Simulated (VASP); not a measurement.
# Fe2CoO4: structure and properties in VASP, part 3 of 7

Aim: relax Fe2CoO4, then compute properties on the relaxed cell. Left out of this account: 1 further run (phonons: its modes failed a check). The start is a computed cell from the Materials Project.

VASP 6.6.1; SCAN, spin-polarised from a ferromagnetic start; plane waves and PAW (Fe, Co, O).

Still holding for the runs below: The magnetic state follows from one typed start and may not be the lowest.

So far, gap on the k-mesh (eV): step 2 (relaxing cell and atoms (SCAN)) 0.297.

**4. Bands along the symmetry lines (SCAN)**

The mesh alone shows little of the dispersion and can miss band extrema, so KPOINTS_OPT adds a path through the symmetry points after the self-consistent cycle.

The input, INCAR:

```
SYSTEM = Fe2CoO4
PREC = Accurate
ENCUT = 520
EDIFF = 1E-06
NELM = 100
ISMEAR = 0
SIGMA = 0.05
LREAL = .FALSE.
ALGO = Normal
METAGGA = SCAN
LASPH = .TRUE.
NBANDS = 103
ISPIN = 2
MAGMOM = 4.151 4.151 4.151 4.151 2.8 2.8 0.379 0.379 0.379 0.379 0.379 0.379 0.379 0.379
LMAXMIX = 4
LORBIT = 11
LWAVE = .FALSE.
LCHARG = .FALSE.
KPAR = 8
```

The input, POSCAR:

```
Fe2CoO4
1.0
    0.0000000000      4.2126257770      4.2126257770
    4.2126257770      0.0000000000      4.2126257770
    4.2126257770      4.2126257770      0.0000000000
Fe Co O
4 2 8
Direct
    0.6250000000      0.6250000000      0.1250000000
    0.6250000000      0.1250000000      0.6250000000
    0.1250000000      0.6250000000      0.6250000000
    0.6250000000      0.6250000000      0.6250000000
    0.2500000000      0.2500000000      0.2500000000
    0.0000000000      0.0000000000      0.0000000000
    0.8655587884      0.8655587884      0.4033236349
    0.8655587884      0.4033236349      0.8655587884
    0.4033236349      0.8655587884      0.8655587884
    0.8655587884      0.8655587884      0.8655587884
    0.3844412116      0.3844412116      0.8466763651
    0.3844412116      0.8466763651      0.3844412116
    0.8466763651      0.3844412116      0.3844412116
    0.3844412116      0.3844412116      0.3844412116
```

The input, KPOINTS:

```
Automatic mesh
0
Gamma
4 4 4
0 0 0
```

The input, KPOINTS_OPT:

```
Line mode
12
Line-mode
Reciprocal
  0.00000000   0.00000000   0.00000000 GAMMA
  0.50000000   0.00000000   0.50000000 X

  0.50000000   0.00000000   0.50000000 X
  0.50000000   0.25000000   0.75000000 W

  0.50000000   0.25000000   0.75000000 W
  0.37500000   0.37500000   0.75000000 K

  0.37500000   0.37500000   0.75000000 K
  0.00000000   0.00000000   0.00000000 GAMMA

  0.00000000   0.00000000   0.00000000 GAMMA
  0.50000000   0.50000000   0.50000000 L

  0.50000000   0.50000000   0.50000000 L
  0.62500000   0.25000000   0.62500000 U

  0.62500000   0.25000000   0.62500000 U
  0.50000000   0.25000000   0.75000000 W

  0.50000000   0.25000000   0.75000000 W
  0.50000000   0.50000000   0.50000000 L

  0.50000000   0.50000000   0.50000000 L
  0.37500000   0.37500000   0.75000000 K

  0.62500000   0.25000000   0.62500000 U
  0.50000000   0.00000000   0.50000000 X
```

PAW data sets: Fe, Co and O (PBE family, release 64).

Launch:

```sh
> mpirun -np 8 vasp_std
```

Log:

```text
[banner, memory and clock lines left out]
running    8 mpi-ranks, on    1 nodes
 distrk:  each k-point on    1 cores,    8 groups
 distr:  one band on    1 cores,    1 groups

 POSCAR found type information on POSCAR FeCoO
 POSCAR found :  3 types and      14 ions
 [... a notice as in an earlier step ...]

 [... a notice as in an earlier step ...]

 LDA part: xc-table for (None), standard interpolation
 POSCAR, INCAR and KPOINTS ok, starting setup
 FFT: planning ... GRIDC
 FFT: planning ... GRID_SOFT
 FFT: planning ... GRID
 WAVECAR not read
 entering main loop
       N       E                     dE             d eps       ncg     rms          rms(c)
DAV:   1     0.105332694143E+04    0.10533E+04   -0.39117E+04  3296   0.115E+03
DAV:   2    -0.242880958541E+02   -0.10776E+04   -0.92970E+03  3320   0.331E+02
DAV:   3    -0.216031164338E+03   -0.19174E+03   -0.16488E+03  3550   0.144E+02
DAV:   4    -0.226602269737E+03   -0.10571E+02   -0.10408E+02  3696   0.379E+01
DAV:   5    -0.226802866423E+03   -0.20060E+00   -0.20037E+00  4441   0.503E+00    0.536E+01
DAV:   6    -0.211635448262E+03    0.15167E+02   -0.17009E+02  4739   0.117E+02    0.984E+01
DAV:   7    -0.175580079763E+03    0.36055E+02   -0.57767E+01  4151   0.798E+01    0.521E+01
DAV:   8    -0.176717259434E+03   -0.11372E+01   -0.18057E+01  4520   0.490E+01    0.340E+01
DAV:   9    -0.176337992222E+03    0.37927E+00   -0.61237E+00  4515   0.397E+01    0.284E+01
DAV:  10    -0.175544645449E+03    0.79335E+00   -0.69611E+00  4553   0.287E+01    0.195E+01
DAV:  11    -0.177364269353E+03   -0.18196E+01   -0.20841E+00  4445   0.129E+01    0.784E+00
DAV:  12    -0.177407237214E+03   -0.42968E-01   -0.70560E-01  4564   0.103E+01    0.242E+00
DAV:  13    -0.177439312820E+03   -0.32076E-01   -0.27060E-01  3570   0.255E+00    0.869E-01
DAV:  14    -0.177438866617E+03    0.44620E-03   -0.11045E-02  3898   0.813E-01    0.543E-01
DAV:  15    -0.177440494594E+03   -0.16280E-02   -0.32319E-03  4396   0.645E-01    0.469E-01
DAV:  16    -0.177442478845E+03   -0.19843E-02   -0.14474E-03  4716   0.494E-01    0.156E-01
DAV:  17    -0.177442318514E+03    0.16033E-03   -0.35461E-04  4273   0.129E-01    0.109E-01
DAV:  18    -0.177442362030E+03   -0.43516E-04   -0.19056E-04  5067   0.192E-01    0.800E-02
DAV:  19    -0.177442329203E+03    0.32827E-04   -0.11215E-04  4114   0.509E-02    0.288E-02
DAV:  20    -0.177442288458E+03    0.40745E-04   -0.13287E-05  4058   0.174E-02    0.152E-02
DAV:  21    -0.177442271892E+03    0.16566E-04   -0.32592E-06  2649   0.181E-02    0.156E-02
DAV:  22    -0.177442259940E+03    0.11952E-04   -0.90800E-07  2320   0.805E-03    0.101E-02
DAV:  23    -0.177442275156E+03   -0.15216E-04   -0.68005E-07  1969   0.583E-03    0.263E-03
DAV:  24    -0.177442278168E+03   -0.30126E-05   -0.91905E-08  1914   0.239E-03    0.112E-03
DAV:  25    -0.177442277519E+03    0.64899E-06   -0.69738E-08  1858   0.125E-03
   1 F= -.17744228E+03 E0= -.17744228E+03  d E =-.124893E-06  mag=    26.0001
 Start KPOINTS_OPT (optional k-point list driver)
k-point batch [1-8\120]
       N       E                     dE             ncg
DAV:   1     0.769039126040E+04    0.14160E+04     3296
DAV:   2    -0.784561549576E+02   -0.77688E+04     3296
DAV:   3    -0.140658948240E+04   -0.13281E+04     3552
DAV:   4    -0.148412053970E+04   -0.77531E+02     3752
DAV:   5    -0.148535694444E+04   -0.12364E+01     4426
DAV:   6    -0.148538022615E+04   -0.23282E-01     4344
DAV:   7    -0.148538114806E+04   -0.92191E-03     4537
DAV:   8    -0.148538115960E+04   -0.11544E-04     4320
DAV:   9    -0.148538115982E+04   -0.21983E-06     2696
[...]
k-point batch [113-120\120]
       N       E                     dE             ncg
DAV:   1     0.765514749025E+04   -0.11536E+05     3296
DAV:   2    -0.889655092110E+02   -0.77441E+04     3304
DAV:   3    -0.139351584345E+04   -0.13046E+04     3543
DAV:   4    -0.147075381414E+04   -0.77238E+02     3696
DAV:   5    -0.147199386656E+04   -0.12401E+01     4432
DAV:   6    -0.147201304650E+04   -0.19180E-01     4219
DAV:   7    -0.147201355445E+04   -0.50795E-03     4504
DAV:   8    -0.147201356360E+04   -0.91554E-05     4131
DAV:   9    -0.147201356382E+04   -0.21650E-06     2640
```

Wall time 15 min (8 MPI ranks of Intel Xeon Platinum 8488C (Sapphire Rapids), shared host); peak memory 5 GiB.

From OUTCAR (step 4):

```text
 Found      8 irreducible k-points:

   k-points           NKPTS =      8   k-points in BZ     NKDIM =      8   number of bands    NBANDS=    103

   NELECT =      98.0000    total number of electrons

 E-fermi :   4.4007

 k-point     3 :       0.5000    0.0000    0.0000
  band No.  band energies     occupation
    ...
     58       3.5020      1.00000
     59       3.6875      1.00000
     60       3.6876      1.00000
     61       4.0756      1.00000
     62       4.0757      1.00000
     63       9.6035      0.00000
     64       9.9406      0.00000
     65      12.5620      0.00000
     66      12.5621      0.00000
     67      12.7595      0.00000
    ...

 k-point     5 :       0.5000    0.2500    0.0000
  band No.  band energies     occupation
    ...
     58       3.6070      1.00000
     59       3.6526      1.00000
     60       3.6684      1.00000
     61       3.8388      1.00000
     62       4.0615      1.00000
     63       9.7604      0.00000
     64      10.8136      0.00000
     65      11.7587      0.00000
     66      12.5638      0.00000
     67      13.1350      0.00000
    ...

 spin component 2
 k-point     1 :       0.0000    0.0000    0.0000
  band No.  band energies     occupation
    ...
     32       2.2771      1.00000
     33       3.3344      1.00000
     34       3.3392      1.00000
     35       3.9235      1.00000
     36       3.9292      1.00000
     37       4.5492      0.00001
     38       4.5499      0.00001
     39       5.0094      0.00000
     40       5.1637      0.00000
     41       5.1639      0.00000
    ...

 k-point     2 :       0.2500    0.0000    0.0000
  band No.  band energies     occupation
    ...
     32       2.0819      1.00000
     33       3.6412      1.00000
     34       3.6457      1.00000
     35       3.8615      1.00000
     36       3.8669      1.00000
     37       4.7370      0.00000
     38       4.7374      0.00000
     39       4.9758      0.00000
     40       5.2262      0.00000
     41       5.2269      0.00000
    ...

  Total       -0.0006753     -0.0006753     -0.0006753     -0.0000000      0.0000000      0.0000000
  in kB       -0.0072368     -0.0072368     -0.0072368     -0.0000000      0.0000000      0.0000000
  external PRESSURE =      -0.0072368 kB  Pullay stress =       0.0000000 kB

 POSITION                                       TOTAL-FORCE (eV/Angst)
 -----------------------------------------------------------------------------------
      3.15947      3.15947      5.26578        -0.000000     -0.000000     -0.000000
      3.15947      5.26578      3.15947        -0.000000     -0.000000     -0.000000
      5.26578      3.15947      3.15947        -0.000000     -0.000000     -0.000000
      5.26578      5.26578      5.26578        -0.000000     -0.000000     -0.000000
      2.10631      2.10631      2.10631        -0.000000     -0.000000     -0.000000
      0.00000      0.00000      0.00000        -0.000000     -0.000000     -0.000000
      5.34533      5.34533      7.29255         0.000035      0.000035     -0.000035
      5.34533      7.29255      5.34533         0.000035     -0.000035      0.000035
      7.29255      5.34533      5.34533        -0.000035      0.000035      0.000035
      7.29255      7.29255      7.29255        -0.000035     -0.000035     -0.000035
      5.18624      5.18624      3.23901        -0.000035     -0.000035      0.000035
      5.18624      3.23901      5.18624        -0.000035      0.000035     -0.000035
      3.23901      5.18624      5.18624         0.000035     -0.000035     -0.000035
      3.23901      3.23901      3.23901         0.000035      0.000035      0.000035
 -----------------------------------------------------------------------------------
    total drift:                               -0.000000     -0.000000     -0.000000

  FREE ENERGIE OF THE ION-ELECTRON SYSTEM (eV)
  ---------------------------------------------------
  free  energy   TOTEN  =      -177.4422775193 eV

  energy  without entropy=     -177.4422773944  energy(sigma->0) =     -177.44227746

[... 15 parts as in an earlier step ...]

[... 4 further parts left out ...]
```

Numbers from this step:

- SCF cycles: 25
- bands: 103
- pressure: -7.24e-4 GPa
- moment of the cell, from the last line of the log: 26.00 μB
- least gap on mesh and path: 0.2972 eV
- least direct gap on mesh and path: 0.2972 eV

Spin up. Electronic bands along the path, in eV, zero at the valence-band top; v1 is the highest filled band, c1 the lowest empty one:

| point | v4 | v3 | v2 | v1 | c1 | c2 | c3 |
| --- | --- | --- | --- | --- | --- | --- | --- |
| Γ | -0.31 | -0.31 | 0.00 | 0.00 | 3.00 | 7.48 | 7.77 |
| X | -0.40 | -0.40 | -0.25 | -0.25 | 6.26 | 6.26 | 8.31 |
| W | -0.72 | -0.72 | -0.34 | -0.34 | 6.47 | 6.47 | 7.41 |
| K | -0.68 | -0.59 | -0.39 | -0.22 | 6.24 | 6.45 | 7.10 |
| Γ | -0.31 | -0.31 | 0.00 | 0.00 | 3.00 | 7.48 | 7.77 |
| L | -0.56 | -0.56 | -0.18 | -0.18 | 5.35 | 5.69 | 8.31 |
| U | -0.68 | -0.59 | -0.39 | -0.22 | 6.24 | 6.45 | 7.10 |
| W | -0.72 | -0.72 | -0.34 | -0.34 | 6.47 | 6.47 | 7.41 |
| L | -0.56 | -0.56 | -0.18 | -0.18 | 5.35 | 5.69 | 8.31 |
| K | -0.68 | -0.59 | -0.39 | -0.22 | 6.24 | 6.45 | 7.10 |
| jump to U | -0.68 | -0.59 | -0.39 | -0.22 | 6.24 | 6.45 | 7.10 |
| X | -0.40 | -0.40 | -0.25 | -0.25 | 6.26 | 6.26 | 8.31 |

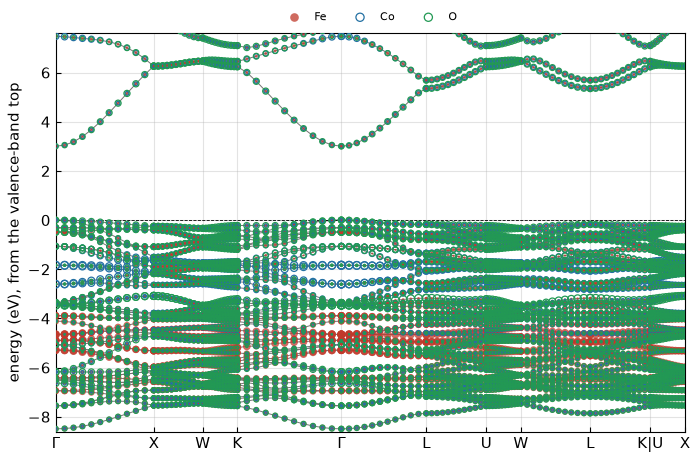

Electronic bands along the path; dots are coloured as in the legend, and their area grows with the weight.

Spin down. Electronic bands along the path, in eV, zero at the valence-band top; v1 is the highest filled band, c1 the lowest empty one:

| point | v4 | v3 | v2 | v1 | c1 | c2 | c3 | c4 |
| --- | --- | --- | --- | --- | --- | --- | --- | --- |
| Γ | -0.92 | -0.91 | -0.33 | -0.32 | 0.30 | 0.30 | 0.76 | 0.91 |
| X | -0.48 | -0.48 | -0.36 | -0.36 | 0.71 | 0.71 | 1.07 | 1.07 |
| W | -0.41 | -0.41 | -0.37 | -0.37 | 0.78 | 0.78 | 0.98 | 0.98 |
| K | -0.46 | -0.41 | -0.40 | -0.31 | 0.65 | 0.87 | 0.92 | 1.05 |
| Γ | -0.92 | -0.91 | -0.33 | -0.32 | 0.30 | 0.30 | 0.76 | 0.91 |
| L | -0.51 | -0.51 | -0.27 | -0.27 | 0.59 | 0.59 | 0.61 | 1.08 |
| U | -0.46 | -0.41 | -0.40 | -0.30 | 0.65 | 0.87 | 0.92 | 1.05 |
| W | -0.41 | -0.41 | -0.37 | -0.37 | 0.78 | 0.78 | 0.98 | 0.98 |
| L | -0.51 | -0.51 | -0.27 | -0.27 | 0.59 | 0.59 | 0.61 | 1.08 |
| K | -0.46 | -0.41 | -0.40 | -0.31 | 0.65 | 0.87 | 0.92 | 1.05 |
| jump to U | -0.46 | -0.41 | -0.40 | -0.30 | 0.65 | 0.87 | 0.92 | 1.05 |
| X | -0.48 | -0.48 | -0.36 | -0.36 | 0.71 | 0.71 | 1.07 | 1.07 |

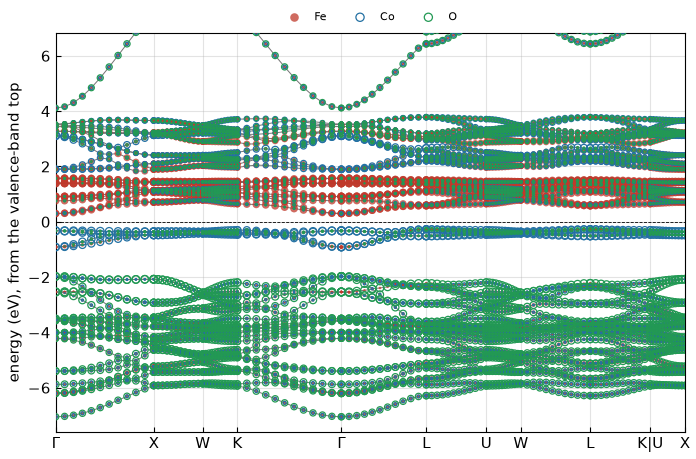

Electronic bands along the path; dots are coloured as in the legend, and their area grows with the weight.

The path finds the gap of the mesh within 0.02 eV, so the mesh comes close to both band edges.

(Continued in part 4 of 7.)

[Lines on the potential files, build, host, timing and source positions are cut from VASP's logs without a mark.]

[Logs are printed without paths, hosts, clocks, repeated set-up lines and the standing remarks that a program may print on its own settings, such as how far it seeks lower states.]

[Hosts, paths, dates, database ids (printed as entryN), source tags and the programs' standing remarks are cut or masked in the printed files.]

[In band tables of VASP the shares of atoms and orbitals are scaled to a sum of 1 inside the atoms' spheres.]
